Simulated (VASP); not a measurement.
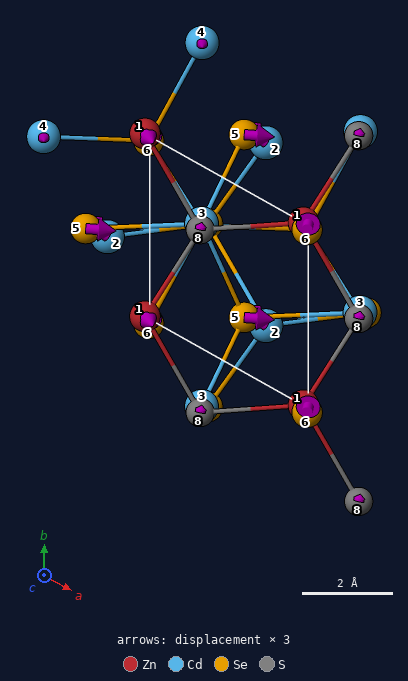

A relaxation of crystalline ZnCd3Se3S (a generated structure, set up in P1). The starting structure is drawn; purple arrows show the displacements (the part carried along by the change of the cell is left out), magnified 3 times.

The picture is a ball-and-stick view of the cell of the calculation, seen along the c axis.

The run lets cell and atoms move.

Level of theory: VASP, Kohn-Sham DFT of a periodic cell, PBE, VASP PAW PBE potentials, recommended.

The input:
```
PREC = Normal
ENCUT = 520
EDIFF = 1E-5
ISMEAR = 0
SIGMA = 0.15
LREAL = Auto
LASPH = True
NELM = 80
ALGO = Fast
ISIF = 3
LWAVE = False
LCHARG = False
GGA = PE
IBRION = 2
NSW = 110
EDIFFG = -0.03
ISYM = 0
KPAR = 4
```

Run as
```bash
cat potpaw_PBE.64/Zn/POTCAR potpaw_PBE.64/Cd/POTCAR potpaw_PBE.64/Se/POTCAR potpaw_PBE.64/S/POTCAR > POTCAR
mpirun -np 4 vasp_std > vasp.out
```

Describe the change and its energy.

Answer. After 36 geometry steps the energy has fallen by 1.318 eV per cell of the calculation. The largest force component goes from 2.1 to 0.016 eV/Å. The pressure goes from 6.64 to 0.04 GPa. The atom that moves furthest relative to the cell is a Cd atom (0.30 Å in a general direction near −a). Largest moves by element: Cd 0.30 Å, Se 0.25 Å, Zn 0.15 Å, S 0.06 Å. The drawn cell changes as follows: a 4.066 → 4.238 Å (+4.2 %), b 4.095 → 4.242 Å (+3.6 %), c 14.033 → 14.051 Å (+0.1 %), α 87.6° → 90.0°, γ 119.3° → 120.0°; the volume changes by +7.5 %. Some distances before and after: Se–Zn 2.813 → 2.480 Å, Cd–Se 2.344 → 2.647 Å, Cd–Se 2.389 → 2.654 Å, Cd–Se 2.422 → 2.646 Å. Bond angles that change, for instance: Se–Cd–Se 100.2° → 111.8°, Cd–Se–Cd 116.0° → 106.4°, Se–Cd–Se 116.0° → 106.4°. The space group stays P1 (No. 1).

Timing: the PBE cell relaxation behind this (8 atoms in its input) took 18 min of wall time on 4 MPI ranks of AMD EPYC 7R13 (Zen 3). The host was shared, so the time is rough.

Follow-up:

There is a warning in the output of the VASP run above:

```
You have a (more or less) 'small supercell' and for smaller cells
it is recommended to use the reciprocal-space projection scheme!
The real-space optimization is not efficient for small cells and it
is also less accurate ...
Therefore, set LREAL=.FALSE. in the INCAR file.
```

LREAL = Auto evaluates the projectors on a real-space grid. That approximation is meant to save time in large cells, and LREAL = .FALSE. avoids its error.

So the calculation was run again with this line in the INCAR, all else as before:

```
LREAL = .FALSE.
```

The warning no longer appears.

|  | first run | second run |
| --- | --- | --- |
| relaxed length of the first cell vector (Å) | 4.238 | 4.245 |
| relaxed length of the second cell vector (Å) | 4.242 | 4.249 |
| relaxed length of the third cell vector (Å) | 14.051 | 14.034 |

Here the values hardly move, which could only be known by checking. The table's cell vectors are those of the input file, which needn't be the axes named or drawn above.

Both runs used VASP 6.6.1, the later one in a build with local bug fixes. The second took 52 min on one core of an Intel Xeon Platinum 8375C, on a shared host.
